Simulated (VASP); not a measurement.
Geometry relaxation of SiB (part 3 of 4)

The same run, continued: SiB (8 atoms in the cell); Kohn-Sham DFT of a periodic cell, PBE, VASP PAW PBE potentials, recommended, no spin polarisation (VASP 6.6.1); cutoff 520 eV, 8×8×4 k-mesh, Gaussian smearing of 0.15 eV. The structure was built on a prototype by a generator; it need not be a known phase.

Geometry of the input (Å; fractional positions):
```
6.3832  0.0150  -0.0240
-1.5893  2.7485  -0.0420
-0.0219  -0.1015  5.9196
Si 0.9986  0.9913  0.6930
Si 0.4851  0.9975  0.7137
Si 0.9842  0.9666  0.3029
Si 0.4940  0.9806  0.3056
B  0.3319  0.2980  0.8559
B  0.8362  0.3240  0.8744
B  0.3531  0.3316  0.1327
B  0.8365  0.3564  0.1357
```

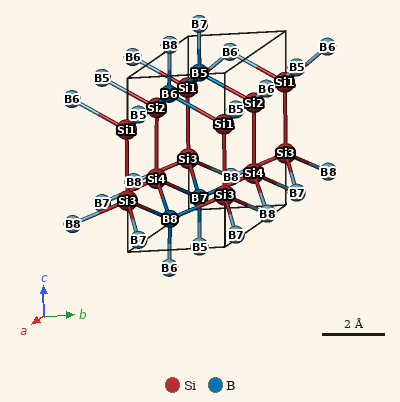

**Figure 1.** The geometry at step 7, counting from 0 (ball-and-stick view of the cell of the calculation, seen slightly off an axis; neighbours outside the cell are drawn fainter; atoms are numbered from 1 in the order of the input).

Parts of OUTCAR, continued
```
 -----------------------------------------------------------------------------------
      4.78324      2.73544      4.09604        -0.002279     -0.007887      0.001896
      1.58344      2.75106      4.09896         0.002414      0.001865     -0.003000
      4.78284      2.73430      1.72066         0.001266      0.002675     -0.002540
      1.58315      2.75460      1.72347         0.005867      0.010488     -0.000362
      1.61155      0.89488      4.99242        -0.012871      0.001219      0.026147
      4.80847      0.87871      4.99016         0.013505     -0.008160      0.012533
      1.60944      0.89669      0.83027         0.001654      0.003260     -0.032993
      4.81064      0.87663      0.82673        -0.009556     -0.003461     -0.001681
 -----------------------------------------------------------------------------------
    total drift:                                0.001950      0.046131      0.006245

  FREE ENERGIE OF THE ION-ELECTRON SYSTEM (eV)
  ---------------------------------------------------
  free  energy   TOTEN  =       -45.5626249940 eV

  energy  without entropy=      -45.5376825890  energy(sigma->0) =      -45.55015379

--------------------------------------- Ionic step       21  -------------------------------------------

 number of electron      27.9999997 magnetization

 Free energy of the ion-electron system (eV)
  ---------------------------------------------------
  ext. energy  EPLUGINS =         0.00000000
  ---------------------------------------------------
  free energy    TOTEN  =       -45.56262875 eV

  energy without entropy =      -45.53768419  energy(sigma->0) =      -45.55015647

 E-fermi :   5.5232     XC(G=0): -10.3998

 val. band max:        5.5196889397   @ k =   0.0000   0.1250   0.0000
 cond. band min:       5.5312472419   @ k =  -0.1250   0.2500   0.2500
 fundamental gap:      0.0115583022
 Fermi energy:         5.5231574413

 k-point     1 :       0.0000    0.0000    0.0000
  band No.  band energies     occupation
      1      -6.7102      2.00000
      2      -3.8401      2.00000
      3      -3.2113      2.00000
      4      -1.7944      2.00000
      5      -1.5533      2.00000
      6      -0.3008      2.00000
      7       1.0764      2.00000
      8       1.5790      2.00000
      9       3.4301      2.00000
     10       4.1091      2.00000
     11       5.9334      0.00011
     12       6.2456      0.00000
     13       6.4852      0.00000
     14       6.5751      0.00000
     15       8.5820      0.00000
     16       8.7752      0.00000
     17       9.0409      0.00000
     18      10.2031      0.00000
     19      10.3800      0.00000

 k-point     2 :       0.1250   -0.0000    0.0000
  band No.  band energies     occupation
      1      -6.6438      2.00000
      2      -3.7739      2.00000
      3      -3.6705      2.00000
      4      -1.4956      2.00000
      5      -1.2729      2.00000
      6      -0.7828      2.00000
      7       1.3498      2.00000
      8       1.6655      2.00000
      9       3.7353      2.00000
     10       4.1645      2.00000
     11       5.8989      0.00040
     12       6.1034      0.00000
     13       6.1345      0.00000
     14       6.6308      0.00000
     15       8.6155      0.00000
     16       8.6264      0.00000
     17       8.6559      0.00000
     18      10.2889      0.00000
     19      10.4552      0.00000

 k-point     3 :       0.2500   -0.0000    0.0000
  band No.  band energies     occupation
      1      -6.4453      2.00000
      2      -4.4027      2.00000
      3      -3.5757      2.00000
      4      -1.5283      2.00000
      5      -1.3248      2.00000
      6      -0.4937      2.00000
      7       1.0807      2.00000
      8       2.7291      2.00000
      9       4.3284      2.00000
     10       4.3482      2.00000
     11       5.1476      1.99960
     12       5.7774      0.01651
     13       5.8778      0.00083
     14       6.7961      0.00000
     15       7.6872      0.00000
     16       8.2792      0.00000
     17       8.7416      0.00000
     18      10.3659      0.00000
     19      10.5666      0.00000

 k-point     4 :       0.3750   -0.0000   -0.0000
  band No.  band energies     occupation
      1      -6.1162      2.00000
      2      -5.0837      2.00000
      3      -3.2471      2.00000
      4      -2.2136      2.00000
      5      -1.0498      2.00000
      6      -0.3589      2.00000
      7       1.5918      2.00000
      8       3.9313      2.00000
      9       3.9601      2.00000
     10       4.5944      2.00000
     11       4.9601      2.00000
     12       5.3585      1.87937
     13       5.7264      0.05529
     14       6.4836      0.00000
     15       7.0646      0.00000
     16       7.8444      0.00000
     17       8.9583      0.00000
     18       9.7882      0.00000
     19      10.9179      0.00000

 k-point     5 :       0.5000   -0.0000    0.0000
  band No.  band energies     occupation
      1      -5.6605      2.00000
      2      -5.6597      2.00000
      3      -2.7920      2.00000
      4      -2.7901      2.00000
      5      -0.6965      2.00000
      6      -0.6946      2.00000
      7       2.7127      2.00000
      8       2.7146      2.00000
      9       4.9460      2.00000
     10       4.9478      2.00000
     11       5.2012      1.99760
     12       5.2030      1.99746
     13       5.4315      1.61256
     14       5.4347      1.59568
     15       7.4199      0.00000
     16       7.4255      0.00000
     17       9.3029      0.00000
     18       9.3044      0.00000
     19      11.2792      0.00000

 [... the levels of 18 k-points are left out ...]

 k-point    24 :       0.2500    0.3750    0.0000
  band No.  band energies     occupation
      1      -4.4627      2.00000
      2      -3.5640      2.00000
      3      -1.5878      2.00000
      4      -1.3104      2.00000
      5      -0.6754      2.00000
      6      -0.6107      2.00000
      7       1.0365      2.00000
      8       1.4640      2.00000
      9       1.6514      2.00000
     10       2.5997      2.00000
     11       3.1961      2.00000
     12       3.7706      2.00000
     13       4.2599      2.00000
     14       4.5687      2.00000
     15       5.7661      0.02200
     16       7.0435      0.00000
     17       8.6716      0.00000
     18       8.9328      0.00000
     19      10.7102      0.00000

 [... further k-points ...]

------------------------ aborting loop because EDIFF is reached ----------------------------------------

  FORCE on cell =-STRESS in cart. coord.  units (eV):
  Direction    XX          YY          ZZ          XY          YZ          ZX
  --------------------------------------------------------------------------------------
  -------------------------------------------------------------------------------------
  Total        0.0253029     -0.0092850     -0.0530343      0.0040625     -0.0020690      0.0019559
  in kB        0.3892692     -0.1428434     -0.8158985      0.0624991     -0.0318304      0.0300910
  external PRESSURE =      -0.1898243 kB  Pullay stress =       0.0000000 kB

 VOLUME and BASIS-vectors are now :
 -----------------------------------------------------------------------------
  energy-cutoff  :      520.00
  volume of cell :      104.14
      direct lattice vectors                 reciprocal lattice vectors
     6.404544871 -0.045827846 -0.000964383     0.156784880  0.090246830 -0.000022045
    -1.619837973  2.814127414 -0.001044200     0.002553224  0.356819583 -0.000037242
     0.000469183  0.000602227  5.802183796     0.000026519  0.000079216  0.172348891

 POSITION                                       TOTAL-FORCE (eV/Angst)
 -----------------------------------------------------------------------------------
      4.78329      2.73546      4.09585        -0.001195     -0.007879      0.003362
      1.58323      2.75088      4.09880         0.006140      0.006503     -0.002630
      4.78283      2.73406      1.72063         0.003825      0.005252     -0.000534
      1.58330      2.75459      1.72345         0.003360      0.007889     -0.002374
      1.61196      0.89492      4.99225        -0.015595     -0.000543      0.020299
      4.80888      0.87871      4.98995         0.012144     -0.008740      0.008164
      1.60966      0.89662      0.83018         0.000809      0.002613     -0.027941
      4.81087      0.87655      0.82673        -0.009489     -0.005095      0.001654
 -----------------------------------------------------------------------------------
    total drift:                                0.002208      0.046609      0.006432

  FREE ENERGIE OF THE ION-ELECTRON SYSTEM (eV)
  ---------------------------------------------------
  free  energy   TOTEN  =       -45.5626287470 eV

  energy  without entropy=      -45.5376841875  energy(sigma->0) =      -45.55015647

 reached required accuracy - stopping structural energy minimisation
```

CONTCAR
```
SiB
   1.00000000000000
     6.4045448712268334   -0.0458278460385384   -0.0009643826072217
    -1.6198379733890509    2.8141274143544153   -0.0010441995766626
     0.0004691834044257    0.0006022269495642    5.8021837956946802
  Si              B
     4     4
Direct
     0.9967233679296348    0.9881263236531492    0.7062595680193391
     0.4963950401742580    0.9854587561698341    0.7066838339451181
     0.9965779278613673    0.9877141818192826    0.2968924546228166
     0.4967924010611767    0.9868692898045207    0.2972947883986017
     0.3333847107385516    0.3232562911228238    0.8605230112378713
     0.8331508039239962    0.3256326812928261    0.8602100222882506
     0.3332686600434765    0.3240101488691710    0.1431944401644029
     0.8333602582675411    0.3250240872683980    0.1426821913236020

  0.00000000E+00  0.00000000E+00  0.00000000E+00
  0.00000000E+00  0.00000000E+00  0.00000000E+00
  0.00000000E+00  0.00000000E+00  0.00000000E+00
  0.00000000E+00  0.00000000E+00  0.00000000E+00
  0.00000000E+00  0.00000000E+00  0.00000000E+00
  0.00000000E+00  0.00000000E+00  0.00000000E+00
  0.00000000E+00  0.00000000E+00  0.00000000E+00
  0.00000000E+00  0.00000000E+00  0.00000000E+00
```

Trajectory as extended XYZ (Å, eV, eV/Å), 21 frames, from step=0 to step=20
```
8
Lattice="6.3832 0.0150 -0.0240 -1.5893 2.7485 -0.0420 -0.0219 -0.1015 5.9196" Properties=species:S:1:pos:R:3:forces:R:3 step=0 energy=-44.93112
Si    4.7835    2.6693    4.0365   -0.1500  -0.0749   1.2468
Si    1.4954    2.6765    4.1710    2.1011  -1.0327  -0.9675
Si    4.7392    2.6407    1.7288    0.1475   1.5309  -0.6448
Si    1.5883    2.6714    1.7561    0.2637   0.1499   0.1903
B     1.6259    0.7372    5.0459   -1.6738   1.1973   0.7744
B     4.8038    0.8143    5.1423   -0.1123  -0.1821  -2.5778
B     1.7243    0.9033    0.7631   -0.8187  -0.2856   0.2001
B     4.7704    0.9783    0.7681    0.2425  -1.3028   1.7785
8
Lattice="6.3960 -0.0962 -0.0601 -1.6400 2.7978 0.0247 -0.0537 0.0235 5.9828" Properties=species:S:1:pos:R:3:forces:R:3 step=1 energy=-45.31662
Si    4.7165    2.6915    4.1712   -0.2780  -0.1144  -0.3120
Si    1.5310    2.7080    4.2164   -0.3556   0.2046   0.1636
Si    4.6992    2.6905    1.7471    0.3690   0.1198   0.1254
Si    1.5478    2.7103    1.8324   -0.0924  -0.1130  -0.3411
B     1.5057    0.8824    5.1473    0.6161  -0.0218  -0.1899
B     4.7657    0.8352    5.0631   -0.0075   0.0787   1.4347
B     1.6683    0.8840    0.7906   -0.3373  -0.0866   0.6282
B     4.7710    0.8581    0.8556    0.0860  -0.0674  -1.5090
8
Lattice="6.3915 -0.0569 -0.0473 -1.6221 2.7804 0.0012 -0.0425 -0.0206 5.9605" Properties=species:S:1:pos:R:3:forces:R:3 step=2 energy=-45.41101
Si    4.7401    2.6838    4.1237   -0.2099  -0.1083   0.0905
Si    1.5186    2.6965    4.2001    0.1765  -0.0570  -0.0666
Si    4.7132    2.6729    1.7408    0.2830   0.5747  -0.0780
Si    1.5621    2.6966    1.8055    0.0495  -0.0345  -0.1299
B     1.5480    0.8315    5.1118    0.1693   0.2371  -0.0360
B     4.7792    0.8275    5.0909   -0.1331   0.0194   0.5745
B     1.6881    0.8909    0.7809   -0.5147  -0.1424   0.4709
B     4.7709    0.9007    0.8247    0.1796  -0.4889  -0.8254
8
Lattice="6.3538 -0.0979 -0.0181 -1.6301 2.7971 0.0133 -0.0154 0.0213 5.8465" Properties=species:S:1:pos:R:3:forces:R:3 step=3 energy=-45.51505
Si    4.7033    2.6837    4.0966   -0.1442  -0.0790   0.1355
Si    1.5323    2.7133    4.1369   -0.0924   0.1350   0.2100
Si    4.6894    2.6967    1.7404    0.2377  -0.0491  -0.2473
Si    1.5476    2.7049    1.7924   -0.0337  -0.0350  -0.3834
B     1.5535    0.8775    5.0303    0.2814  -0.0245  -0.2197
B     4.7619    0.8346    5.0305    0.0066   0.0658  -0.2561
B     1.6481    0.8799    0.8015   -0.2873  -0.0808   0.5405
B     4.7502    0.8480    0.8111    0.0319   0.0676   0.2204
8
Lattice="6.3555 -0.0960 -0.0195 -1.6297 2.7964 0.0127 -0.0166 0.0193 5.8518" Properties=species:S:1:pos:R:3:forces:R:3 step=4 energy=-45.51530
Si    4.7050    2.6837    4.0979   -0.1495  -0.0838   0.1344
Si    1.5316    2.7125    4.1398   -0.0796   0.1236   0.1860
Si    4.6905    2.6956    1.7404    0.2458  -0.0219  -0.2412
Si    1.5483    2.7045    1.7930   -0.0291  -0.0356  -0.3720
B     1.5533    0.8754    5.0341    0.2768  -0.0095  -0.2095
B     4.7627    0.8343    5.0333    0.0005   0.0639  -0.2081
B     1.6500    0.8804    0.8006   -0.3024  -0.0844   0.5418
B     4.7512    0.8504    0.8117    0.0376   0.0477   0.1686
8
Lattice="6.3535 -0.1012 0.0086 -1.6313 2.8044 0.0054 0.0092 0.0192 5.8512" Properties=species:S:1:pos:R:3:forces:R:3 step=5 energy=-45.53983
Si    4.7105    2.6814    4.1270   -0.0092  -0.0380  -0.0193
Si    1.5490    2.7210    4.1522   -0.0834   0.0598  -0.0409
Si    4.7089    2.7061    1.7484    0.0286  -0.1598   0.0012
Si    1.5532    2.7081    1.7819   -0.0624   0.0133  -0.0996
B     1.5859    0.8802    5.0320    0.1422  -0.0405   0.3334
B     4.7812    0.8353    5.0470    0.0239   0.1005  -0.0285
B     1.6321    0.8755    0.8372   -0.0914  -0.0190  -0.1963
B     4.7566    0.8435    0.8338    0.0517   0.0838   0.0500
8
Lattice="6.3537 -0.1008 0.0067 -1.6312 2.8038 0.0060 0.0074 0.0192 5.8512" Properties=species:S:1:pos:R:3:forces:R:3 step=6 energy=-45.53997
Si    4.7101    2.6815    4.1250   -0.0173  -0.0398  -0.0093
Si    1.5478    2.7204    4.1513   -0.0815   0.0628  -0.0226
Si    4.7076    2.7054    1.7478    0.0471  -0.1489  -0.0123
Si    1.5529    2.7078    1.7827   -0.0621   0.0081  -0.1211
B     1.5837    0.8798    5.0321    0.1502  -0.0392   0.2999
B     4.7799    0.8352    5.0460    0.0212   0.0999  -0.0440
B     1.6333    0.8758    0.8347   -0.1073  -0.0245  -0.1482
B     4.7563    0.8440    0.8322    0.0497   0.0815   0.0576
8
Lattice="6.3812 -0.0956 0.0144 -1.6358 2.8145 -0.0015 0.0144 0.0078 5.8291" Properties=species:S:1:pos:R:3:forces:R:3 step=7 energy=-45.55269
Si    4.7338    2.6857    4.1125    0.0804   0.0240   0.0474
Si    1.5588    2.7293    4.1332   -0.0189  -0.0208  -0.0181
Si    4.7396    2.7140    1.7366   -0.0373  -0.1206   0.0077
Si    1.5613    2.7172    1.7610   -0.0366   0.0497  -0.1126
B     1.6080    0.8748    5.0234   -0.0066   0.0002   0.0103
B     4.8078    0.8385    5.0267   -0.0067   0.0606  -0.0319
B     1.6303    0.8763    0.8356   -0.0088   0.0050   0.0203
B     4.7822    0.8520    0.8360    0.0345   0.0020   0.0768
8
Lattice="6.3904 -0.0939 0.0170 -1.6374 2.8181 -0.0040 0.0168 0.0039 5.8216" Properties=species:S:1:pos:R:3:forces:R:3 step=8 energy=-45.55357
Si    4.7418    2.6871    4.1082    0.1168   0.0476   0.0631
Si    1.5626    2.7324    4.1271    0.0029  -0.0486  -0.0147
Si    4.7504    2.7169    1.7328   -0.0730  -0.1153   0.0175
Si    1.5641    2.7204    1.7537   -0.0268   0.0614  -0.1033
B     1.6162    0.8731    5.0205   -0.0549   0.0132  -0.0857
B     4.8172    0.8396    5.0202   -0.0167   0.0486  -0.0278
B     1.6293    0.8765    0.8359    0.0237   0.0163   0.0726
B     4.7910    0.8546    0.8372    0.0279  -0.0232   0.0783
8
Lattice="6.4013 -0.0868 0.0047 -1.6370 2.8194 -0.0026 0.0056 0.0004 5.8117" Properties=species:S:1:pos:R:3:forces:R:3 step=9 energy=-45.55771
Si    4.7495    2.6942    4.0941    0.0706   0.0512   0.0433
Si    1.5597    2.7333    4.1151    0.0158  -0.0236  -0.0286
Si    4.7566    2.7178    1.7186   -0.0130  -0.0624   0.0257
Si    1.5645    2.7269    1.7384    0.0128   0.0552  -0.0285
B     1.6104    0.8734    5.0068   -0.0367   0.0181  -0.0310
B     4.8160    0.8465    4.9995   -0.0188   0.0021   0.0376
B     1.6296    0.8787    0.8351   -0.0318   0.0121  -0.0035
B     4.8008    0.8598    0.8304    0.0012  -0.0526  -0.0151
8
Lattice="6.4078 -0.0827 -0.0026 -1.6368 2.8202 -0.0017 -0.0011 -0.0017 5.8059" Properties=species:S:1:pos:R:3:forces:R:3 step=10 energy=-45.55839
Si    4.7541    2.6984    4.0857    0.0453   0.0537   0.0286
Si    1.5580    2.7339    4.1079    0.0236  -0.0122  -0.0396
Si    4.7603    2.7184    1.7102    0.0084  -0.0258   0.0363
Si    1.5648    2.7307    1.7293    0.0452   0.0382   0.0127
B     1.6069    0.8735    4.9988   -0.0247   0.0234   0.0014
B     4.8154    0.8505    4.9872   -0.0207  -0.0232   0.0783
B     1.6298    0.8801    0.8347   -0.0646   0.0131  -0.0481
B     4.8066    0.8628    0.8264   -0.0124  -0.0672  -0.0696
8
Lattice="6.4092 -0.0795 -0.0058 -1.6357 2.8227 -0.0007 -0.0040 -0.0012 5.7955" Properties=species:S:1:pos:R:3:forces:R:3 step=11 energy=-45.55959
Si    4.7586    2.7077    4.0791    0.0148   0.0125   0.0452
Si    1.5588    2.7371    4.0978    0.0162   0.0057   0.0038
Si    4.7618    2.7205    1.7068    0.0287  -0.0192  -0.0064
Si    1.5673    2.7379    1.7235    0.0296   0.0195  -0.0125
B     1.6040    0.8772    4.9887    0.0080   0.0230  -0.0403
B     4.8131    0.8545    4.9792   -0.0242  -0.0180  -0.0555
B     1.6261    0.8827    0.8316   -0.0636   0.0141   0.0099
B     4.8079    0.8626    0.8206   -0.0095  -0.0375   0.0559
8
Lattice="6.4092 -0.0794 -0.0059 -1.6357 2.8227 -0.0007 -0.0040 -0.0012 5.7954" Properties=species:S:1:pos:R:3:forces:R:3 step=12 energy=-45.55959
Si    4.7586    2.7078    4.0790    0.0149   0.0122   0.0481
Si    1.5588    2.7372    4.0977    0.0161   0.0059   0.0059
Si    4.7618    2.7205    1.7067    0.0289  -0.0214  -0.0073
Si    1.5674    2.7380    1.7234    0.0299   0.0201  -0.0147
B     1.6039    0.8773    4.9885    0.0087   0.0232  -0.0422
B     4.8131    0.8546    4.9791   -0.0241  -0.0172  -0.0585
B     1.6261    0.8827    0.8315   -0.0641   0.0145   0.0101
B     4.8079    0.8626    0.8205   -0.0102  -0.0373   0.0587
8
Lattice="6.4073 -0.0743 -0.0051 -1.6330 2.8226 -0.0003 -0.0033 -0.0001 5.7967" Properties=species:S:1:pos:R:3:forces:R:3 step=13 energy=-45.56064
Si    4.7630    2.7162    4.0845   -0.0023  -0.0239  -0.0032
Si    1.5623    2.7400    4.0981    0.0142   0.0202   0.0028
Si    4.7638    2.7228    1.7090    0.0340  -0.0256   0.0129
Si    1.5714    2.7435    1.7227   -0.0071   0.0037   0.0005
B     1.6043    0.8817    4.9882    0.0262   0.0230   0.0064
B     4.8113    0.8593    4.9809   -0.0238  -0.0045  -0.0290
B     1.6216    0.8856    0.8319   -0.0449   0.0158  -0.0193
B     4.8071    0.8634    0.8223    0.0037  -0.0087   0.0290
8
Lattice="6.4058 -0.0702 -0.0045 -1.6308 2.8226 -0.0000 -0.0027 0.0009 5.7977" Properties=species:S:1:pos:R:3:forces:R:3 step=14 energy=-45.56092
Si    4.7665    2.7228    4.0889   -0.0152  -0.0554  -0.0358
Si    1.5650    2.7422    4.0985    0.0093   0.0317  -0.0001
Si    4.7653    2.7247    1.7109    0.0370  -0.0292   0.0333
Si    1.5747    2.7478    1.7221   -0.0310  -0.0081   0.0128
B     1.6046    0.8852    4.9879    0.0414   0.0231   0.0425
B     4.8099    0.8630    4.9822   -0.0256   0.0046  -0.0087
B     1.6180    0.8878    0.8321   -0.0313   0.0176  -0.0459
B     4.8064    0.8640    0.8237    0.0155   0.0156   0.0020
```

(Continued in part 4 of 4.)

Time and hardware: the PBE cell relaxation behind this (8 atoms in its input) took 5.5 min of wall time on 4 MPI ranks of AMD EPYC 7R13 (Zen 3). The command was `mpirun -np 4 vasp_std > vasp.out`. The host was shared, so the time is rough.

A second look at the settings:

There is a warning in the output of the VASP run above:

```
You have a (more or less) 'small supercell' and for smaller cells
it is recommended to use the reciprocal-space projection scheme!
The real-space optimization is not efficient for small cells and it
is also less accurate ...
Therefore, set LREAL=.FALSE. in the INCAR file.
```

LREAL = Auto evaluates the projectors on a real-space grid. That approximation is meant to save time in large cells, and LREAL = .FALSE. avoids its error.

So the calculation was run again with this line in the INCAR, all else as before:

```
LREAL = .FALSE.
```

The warning no longer appears.

|  | first run | second run |
| --- | --- | --- |
| energy per atom, σ → 0 (eV) | -5.6938 | -5.6934 |
| relaxed volume per atom (Å³) | 13.02 | 13.01 |

Here the values hardly move, which could only be known by checking.

Both runs used VASP 6.6.1, the later one in a build with local bug fixes. The second took 12 min on one core of an Intel Xeon Platinum 8375C, on a shared host.
